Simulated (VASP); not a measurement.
## GaN: band-structure run

The run: band-structure run of GaN (F-43m, 2 atoms in the cell). Method and program: Kohn-Sham DFT of a periodic cell, LDA, VASP PAW LDA potentials, recommended, no spin polarisation (VASP 6.6.1).

The structure derives from a Materials Project entry.

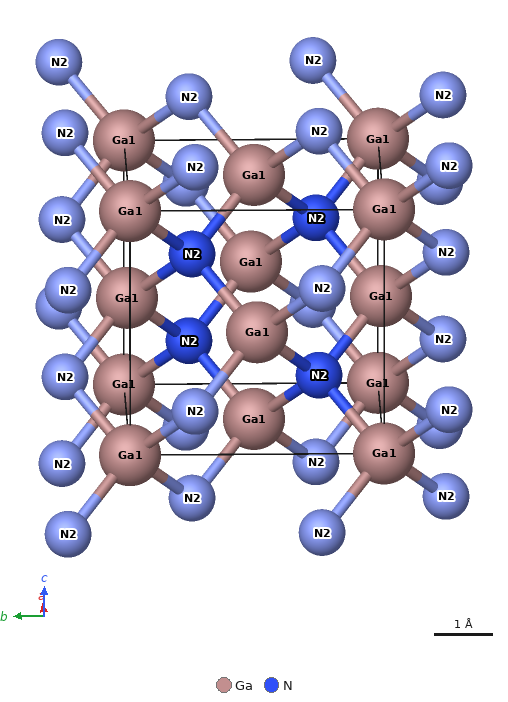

**Figure 1.** The structure (ball-and-stick view of the cell 4 times as large as that of the calculation, set on its symmetry axes, seen at an oblique angle; neighbours outside the cell are drawn fainter; atoms are numbered from 1 in the order of the input). An atom can appear more than once, as a periodic image. Near neighbours in the periodic cell (some may lie outside the picture): Ga has 4 N at 1.91 Å; N has 4 Ga at 1.91 Å.

## INCAR
```
PREC = Accurate
ENCUT = 350
EDIFF = 1E-7
ISMEAR = 0
SIGMA = 0.02
LREAL = F
LASPH = T
NELM = 80
ALGO = Normal
ISIF = 2
LWAVE = F
LCHARG = F
```

## KPOINTS
```
Automatic mesh
0
Gamma
  6 6 6
```

## KPOINTS_OPT
```
path GXWKGLUWLK,UX
20
line-mode
reciprocal
 0.0000000000  0.0000000000  0.0000000000  G
 0.5000000000  0.0000000000  0.5000000000  X

 0.5000000000  0.0000000000  0.5000000000  X
 0.5000000000  0.2500000000  0.7500000000  W

 0.5000000000  0.2500000000  0.7500000000  W
 0.3750000000  0.3750000000  0.7500000000  K

 0.3750000000  0.3750000000  0.7500000000  K
 0.0000000000  0.0000000000  0.0000000000  G

 0.0000000000  0.0000000000  0.0000000000  G
 0.5000000000  0.5000000000  0.5000000000  L

 0.5000000000  0.5000000000  0.5000000000  L
 0.6250000000  0.2500000000  0.6250000000  U

 0.6250000000  0.2500000000  0.6250000000  U
 0.5000000000  0.2500000000  0.7500000000  W

 0.5000000000  0.2500000000  0.7500000000  W
 0.5000000000  0.5000000000  0.5000000000  L

 0.5000000000  0.5000000000  0.5000000000  L
 0.3750000000  0.3750000000  0.7500000000  K

 0.6250000000  0.2500000000  0.6250000000  U
 0.5000000000  0.0000000000  0.5000000000  X
```

## POSCAR
```
GaN                                     
1.0
    0.0000000000      2.2010485787      2.2010485787
    2.2010485787      0.0000000000      2.2010485787
    2.2010485787      2.2010485787     -0.0000000000
  Ga              N             
     1     1
Direct
     0.0000000000000000    0.0000000000000000    0.0000000000000000
     0.7500000000000000    0.7500000000000000    0.7500000000000000
```

Launch command:
```bash
cat potpaw_LDA.64/Ga_d/POTCAR potpaw_LDA.64/N/POTCAR > POTCAR
mpirun -np 1 vasp_std > vasp.out
```

## OSZICAR
```
N       E                     dE             d eps       ncg     rms          rms(c)
DAV:   1     0.717552357405E+02    0.71755E+02   -0.83114E+03   440   0.207E+03
DAV:   2    -0.110281993719E+02   -0.82783E+02   -0.79169E+02   476   0.308E+02
DAV:   3    -0.159267208765E+02   -0.48985E+01   -0.48803E+01   466   0.738E+01
DAV:   4    -0.159853763941E+02   -0.58656E-01   -0.58635E-01   474   0.824E+00
DAV:   5    -0.159861333215E+02   -0.75693E-03   -0.75690E-03   469   0.857E-01    0.762E+00
DAV:   6    -0.139698182634E+02    0.20163E+01   -0.55640E+00   600   0.501E+01    0.291E+00
DAV:   7    -0.139430440314E+02    0.26774E-01   -0.30241E-01   421   0.652E+00    0.183E+00
DAV:   8    -0.139165689607E+02    0.26475E-01   -0.60690E-02   482   0.352E+00    0.588E-01
DAV:   9    -0.139140872999E+02    0.24817E-02   -0.14725E-02   605   0.320E+00    0.147E-01
DAV:  10    -0.139139859677E+02    0.10133E-03   -0.19064E-03   532   0.804E-01    0.402E-02
[... 107 further cycles ...]
DAV:   8    -0.128800519797E+04   -0.33651E-06      466
DAV:   9    -0.128800519798E+04   -0.15499E-07      318
       N       E                     dE             ncg
DAV:   1     0.557735982374E+04   -0.57386E+04      229
DAV:   2     0.500682817141E+04   -0.57053E+03      253
DAV:   3     0.497587792884E+04   -0.30950E+02      208
DAV:   4     0.497546537332E+04   -0.41256E+00      299
DAV:   5     0.497546084425E+04   -0.45291E-02      208
DAV:   6     0.497546063740E+04   -0.20685E-03      336
DAV:   7     0.497546063640E+04   -0.99408E-06      200
DAV:   8     0.497546063638E+04   -0.26739E-07      232
```

## Parts of OUTCAR
```
PREC = Accurate
   ENCUT = 350
   EDIFF = 1E-7
   ISMEAR = 0
   LREAL = F
   LASPH = T
   NELM = 80
   ISIF = 2

 ion  position               nearest neighbor table
   1  0.000  0.000  0.000-   2 1.91   2 1.91   2 1.91   2 1.91
   2  0.750  0.750  0.750-   1 1.91   1 1.91   1 1.91   1 1.91

  LATTYP: Found a face centered cubic cell.
 ALAT       =     4.4020971574

  Lattice vectors:

 A1 = (   0.0000000000,   2.2010485787,   2.2010485787)
 A2 = (   2.2010485787,   0.0000000000,   2.2010485787)
 A3 = (   2.2010485787,   2.2010485787,   0.0000000000)

Analysis of symmetry for initial positions (statically):
=====================================================================
 Subroutine PRICEL returns:
 Original cell was already a primitive cell.

 Routine SETGRP: Setting up the symmetry group for a
 face centered cubic supercell.

 Subroutine GETGRP returns: Found 24 space group operations
 (whereof 24 operations were pure point group operations)
 out of a pool of 48 trial point group operations.

The static configuration has the point symmetry T_d .

Analysis of symmetry for dynamics (positions and initial velocities):
=====================================================================
 Subroutine PRICEL returns:
 Original cell was already a primitive cell.

 Routine SETGRP: Setting up the symmetry group for a
 face centered cubic supercell.

 Subroutine GETGRP returns: Found 24 space group operations
 (whereof 24 operations were pure point group operations)
 out of a pool of 48 trial point group operations.

The dynamic configuration has the point symmetry T_d .

 Subroutine INISYM returns: Found 24 space group operations
 (whereof 24 operations are pure point group operations),
 and found     1 'primitive' translations

----------------------------------------------------------------------------------------

                                     Primitive cell

  volume of cell :      21.3265

  direct lattice vectors                    reciprocal lattice vectors
     0.000000000  2.201048579  2.201048579    -0.227164455  0.227164455  0.227164455
     2.201048579  0.000000000  2.201048579     0.227164455 -0.227164455  0.227164455
     2.201048579  2.201048579  0.000000000     0.227164455  0.227164455 -0.227164455

  length of vectors
     3.112752751  3.112752751  3.112752751     0.393460377  0.393460377  0.393460377

  position of ions in fractional coordinates (direct lattice)
     0.000000000  0.000000000  0.000000000
     0.750000000  0.750000000  0.750000000

  ion indices of the primitive-cell ions
   primitive index   ion index
                 1           1
                 2           2

----------------------------------------------------------------------------------------

 KPOINTS: Automatic mesh

Automatic generation of k-mesh.
 Grid dimensions read from file:
 generate k-points for:    6    6    6

 Generating k-lattice:

  Cartesian coordinates                     Fractional coordinates (reciprocal lattice)
    -0.037860742  0.037860742  0.037860742     0.166666667  0.000000000  0.000000000
     0.037860742 -0.037860742  0.037860742     0.000000000  0.166666667  0.000000000
     0.037860742  0.037860742 -0.037860742     0.000000000  0.000000000  0.166666667

  Length of vectors
     0.065576730  0.065576730  0.065576730

  Shift w.r.t. Gamma in fractional coordinates (k-lattice)
     0.000000000  0.000000000  0.000000000

 Subroutine IBZKPT returns following result:
 ===========================================

 Found     16 irreducible k-points:

 Following reciprocal coordinates:
            Coordinates               Weight
  0.000000  0.000000  0.000000      1.000000
  0.166667  0.000000  0.000000      8.000000
  0.333333  0.000000  0.000000      8.000000
  0.500000  0.000000  0.000000      4.000000
  0.166667  0.166667  0.000000      6.000000
  0.333333  0.166667  0.000000     24.000000
  0.500000  0.166667  0.000000     24.000000
 -0.333333  0.166667  0.000000     24.000000
 -0.166667  0.166667  0.000000     12.000000
  0.333333  0.333333  0.000000      6.000000
  0.500000  0.333333  0.000000     24.000000
 -0.333333  0.333333  0.000000     12.000000
  0.500000  0.500000  0.000000      3.000000
  0.500000  0.333333  0.166667     24.000000
 -0.333333  0.333333  0.166667     24.000000
 -0.333333  0.500000  0.166667     12.000000
   k-points           NKPTS =     16   k-points in BZ     NKDIM =     16   number of bands    NBANDS=     13
   number of dos      NEDOS =    301   number of ions     NIONS =      2
   total plane-waves  NPLWV =   8000
   dimension x,y,z NGX =    20 NGY =   20 NGZ =   20
   dimension x,y,z NGXF=    40 NGYF=   40 NGZF=   40
   ions per type =               1   1
   NGX,Y,Z   is equivalent  to a cutoff of  10.68, 10.68, 10.68 a.u.
   NGXF,Y,Z  is equivalent  to a cutoff of  21.36, 21.36, 21.36 a.u.
 SYSTEM =  unknown system
   PREC   = accura    normal or accurate (medium, high low for compatibility)
   ISTART =      0    job   : 0-new  1-cont  2-samecut
   ICHARG =      2    charge: 1-file 2-atom 10-const
   ISPIN  =      1    spin polarized calculation?
   LNONCOLLINEAR =      F non collinear calculations
   LSORBIT =      F    spin-orbit coupling
   LASPH  =      T    aspherical Exc in radial PAW
   ENCUT  =  350.0 eV  25.72 Ry    5.07 a.u.   4.75  4.75  4.75*2*pi/ulx,y,z
   NELM   =     80;   NELMIN=  2; NELMDL= -5     # of ELM steps
   EDIFF  = 0.1E-06   stopping-criterion for ELM
   LREAL  =      F    real-space projection
   EDIFFG = 0.1E-05   stopping-criterion for IOM
   NSW    =      0    number of steps for IOM
   IBRION =     -1    ionic relax: 0-MD 1-quasi-New 2-CG
   NFREE  =      0    steps in history (QN), initial steepest desc. (CG)
   ISIF   =      2    stress and relaxation
   ISYM   =      2    0-nonsym 1-usesym 2-fastsym
   POTIM  = 0.5000    time-step for ionic-motion
   TEBEG  =    0.0;   TEEND  =   0.0 temperature during run
   PSTRESS=    0.0 pullay stress
   NELECT =      18.0000    total number of electrons
   NUPDOWN=      -1.0000    fix difference up-down
   EMIN   =  10.00;   EMAX   =-10.00  energy-range for DOS
   EFERMI =   0.00;   METHOD = LEGACY
   ISMEAR =     0;   SIGMA  =   0.02  broadening in eV -4-tet -1-fermi 0-gaus
   EFERMI_NEDOS =   21; number of points for ismear=-14 and -15
   IALGO  =     38    algorithm
   IMIX   =      4    mixing-type and parameters
     AMIX     =   0.40;   BMIX     =  1.00
     AMIX_MAG =   1.60;   BMIX_MAG =  1.00
  volume/ion in A,a.u.               =      10.66        71.96
  Fermi-wavevector in a.u.,A,eV,Ry     =   1.547127  2.923647 32.566943  2.393603
  Thomas-Fermi vector in A             =   2.652265
   LORBIT       =      0    0 simple, 1 ext, 2 COOP (PROOUT), +10 PAW based schemes
   GGA     = CA    functional components
   LHFCALC =     F    Hartree Fock is set to
   AEXX    =    0.0000 exact exchange contribution
   IVDW    =     0    specifies the selected vdW correction
   LEPSILON=     F    determine dielectric tensor
   LRPA    =     F    only Hartree local field effects (RPA)
 non-spin polarized calculation
 Gauss-broadening in eV      SIGMA  =   0.02
  energy-cutoff  :      350.00
  volume of cell :       21.33
 maximum number of plane-waves:       332
   NGX =  9   NGY =  9   NGZ =  9

 number of electron      18.0000012 magnetization

 Free energy of the ion-electron system (eV)
  ---------------------------------------------------
  ext. energy  EPLUGINS =         0.00000000
  ---------------------------------------------------
  free energy    TOTEN  =       -13.91394825 eV

  energy without entropy =      -13.91394825  energy(sigma->0) =      -13.91394825

 E-fermi :   5.9285     XC(G=0): -12.5008     alpha+bet :-14.2578

 val. band max:        5.8352076684   @ k =   0.0000   0.0000   0.0000
 cond. band min:       8.0201675599   @ k =   0.0000   0.0000   0.0000
 fundamental gap:      2.1849598915
 Fermi energy:         5.9284665372

 k-point     1 :       0.0000    0.0000    0.0000
  band No.  band energies     occupation
      1     -10.6207      2.00000
      2      -7.7849      2.00000
      3      -7.7849      2.00000
      4      -7.7849      2.00000
      5      -7.3874      2.00000
      6      -7.3874      2.00000
      7       5.8352      2.00000
      8       5.8352      2.00000
      9       5.8352      2.00000
     10       8.0202      0.00000
     11      16.3976      0.00000
     12      16.3976      0.00000
     13      16.3976      0.00000

 k-point     2 :       0.1667    0.0000    0.0000
  band No.  band energies     occupation
      1     -10.2867      2.00000
      2      -7.7430      2.00000
      3      -7.7430      2.00000
      4      -7.6669      2.00000
      5      -7.3895      2.00000
      6      -7.3895      2.00000
      7       3.5342      2.00000
      8       5.5426      2.00000
      9       5.5426      2.00000
     10       9.5599      0.00000
     11      15.3554      0.00000
     12      16.7864      0.00000
     13      16.7864      0.00000

 k-point     3 :       0.3333    0.0000    0.0000
  band No.  band energies     occupation
      1      -9.7050      2.00000
      2      -7.6876      2.00000
      3      -7.6876      2.00000
      4      -7.3624      2.00000
      5      -7.3624      2.00000
      6      -6.9680      2.00000
      7       0.1908      2.00000
      8       5.0258      2.00000
      9       5.0258      2.00000
     10      10.6935      0.00000
     11      14.7469      0.00000
     12      16.7279      0.00000
     13      16.7279      0.00000

 k-point     4 :       0.5000    0.0000    0.0000
  band No.  band energies     occupation
      1      -9.5103      2.00000
      2      -7.6776      2.00000
      3      -7.6776      2.00000
      4      -7.3303      2.00000
      5      -7.3303      2.00000
      6      -6.0291      2.00000
      7      -1.7643      2.00000
      8       4.7669      2.00000
      9       4.7669      2.00000
     10      10.8607      0.00000
     11      14.8055      0.00000
     12      16.4161      0.00000
     13      16.4161      0.00000

 k-point     5 :       0.1667    0.1667    0.0000
  band No.  band energies     occupation
      1     -10.1788      2.00000
      2      -7.7005      2.00000
      3      -7.7005      2.00000
      4      -7.6946      2.00000
      5      -7.4064      2.00000
      6      -7.3638      2.00000
      7       3.7668      2.00000
      8       4.9810      2.00000
      9       4.9810      2.00000
     10      10.0423      0.00000
     11      14.5476      0.00000
     12      17.3186      0.00000
     13      17.3186      0.00000

 [... the levels of 10 k-points are left out ...]

 k-point    16 :      -0.3333    0.5000    0.1667
  band No.  band energies     occupation
      1      -9.2930      2.00000
      2      -7.6395      2.00000
      3      -7.5320      2.00000
      4      -7.3992      2.00000
      5      -7.3401      2.00000
      6      -5.2909      2.00000
      7      -0.3488      2.00000
      8       2.0332      2.00000
      9       2.0744      2.00000
     10      11.1658      0.00000
     11      14.2132      0.00000
     12      17.3889      0.00000
     13      17.6757      0.00000

------------------------ aborting loop because EDIFF is reached ----------------------------------------

  FORCE on cell =-STRESS in cart. coord.  units (eV):
  Direction    XX          YY          ZZ          XY          YZ          ZX
  --------------------------------------------------------------------------------------
  -------------------------------------------------------------------------------------
  Total       -0.0316017     -0.0316017     -0.0316017      0.0000000     -0.0000000      0.0000000
  in kB       -2.3741192     -2.3741192     -2.3741192      0.0000000     -0.0000000      0.0000000
  external PRESSURE =      -2.3741192 kB  Pullay stress =       0.0000000 kB

 VOLUME and BASIS-vectors are now :
 -----------------------------------------------------------------------------
  energy-cutoff  :      350.00
  volume of cell :       21.33
      direct lattice vectors                 reciprocal lattice vectors
     0.000000000  2.201048579  2.201048579    -0.227164455  0.227164455  0.227164455
     2.201048579  0.000000000  2.201048579     0.227164455 -0.227164455  0.227164455
     2.201048579  2.201048579  0.000000000     0.227164455  0.227164455 -0.227164455

 POSITION                                       TOTAL-FORCE (eV/Angst)
 -----------------------------------------------------------------------------------
      0.00000      0.00000      0.00000         0.000000      0.000000      0.000000
      3.30157      3.30157      3.30157        -0.000000     -0.000000     -0.000000
 -----------------------------------------------------------------------------------
    total drift:                                0.000006      0.000006      0.000007

  FREE ENERGIE OF THE ION-ELECTRON SYSTEM (eV)
  ---------------------------------------------------
  free  energy   TOTEN  =       -13.9139482472 eV

  energy  without entropy=      -13.9139482472  energy(sigma->0) =      -13.91394825
```

## CONTCAR
```
GaN
   1.00000000000000
     0.0000000000000000    2.2010485787000000    2.2010485787000000
     2.2010485787000000    0.0000000000000000    2.2010485787000000
     2.2010485787000000    2.2010485787000000    0.0000000000000000
  Ga              N
     1     1
Direct
     0.0000000000000000    0.0000000000000000    0.0000000000000000
     0.7500000000000000    0.7500000000000000    0.7500000000000000

  0.00000000E+00  0.00000000E+00  0.00000000E+00
  0.00000000E+00  0.00000000E+00  0.00000000E+00
```

## Key numbers

```csv
quantity,value
outcome,converged
space group (tolerance 0.01 Å),F-43m (216)
electrons treated,18
free energy,−13.9139 eV
gap on the k-point mesh,2.19 eV
gap on the band path,2.19 eV
pressure,−0.24 GPa
largest force (length of the vector),under 0.001 eV/Å
hardware,"1 thread of Intel Xeon (Granite Rapids), 96 GiB of memory available, shared host"
wall time,8.6 s
peak memory,0.12 GiB
```

Follow-up:

A setting needs another look in the VASP run above. ENCUT = 350 eV lies below the default cutoff (ENMAX) of the N potential. An incomplete basis shows most in the stress, where it acts as a false pressure (Pulay stress), and so also in a relaxed cell. The usual choice for stresses is about 1.3 times the largest ENMAX.

So the calculation was run again with this line in the INCAR, all else as before:

```
ENCUT = 520
```

|  | first run | second run |
| --- | --- | --- |
| pressure (GPa) | -0.24 | 9.12 |
| gap on the k mesh (eV) | 2.19 | 2.20 |

With the change the pressure rises by 9.36 GPa. As far as this setting goes, the second run's values are the better ones. The other settings and the input cell are as before, and weren't tested.

Both runs used VASP 6.6.1, the later one in a build with local bug fixes that don't change this comparison. The second took 14 s on one core of an Intel Xeon 6975P-C, on a shared host.
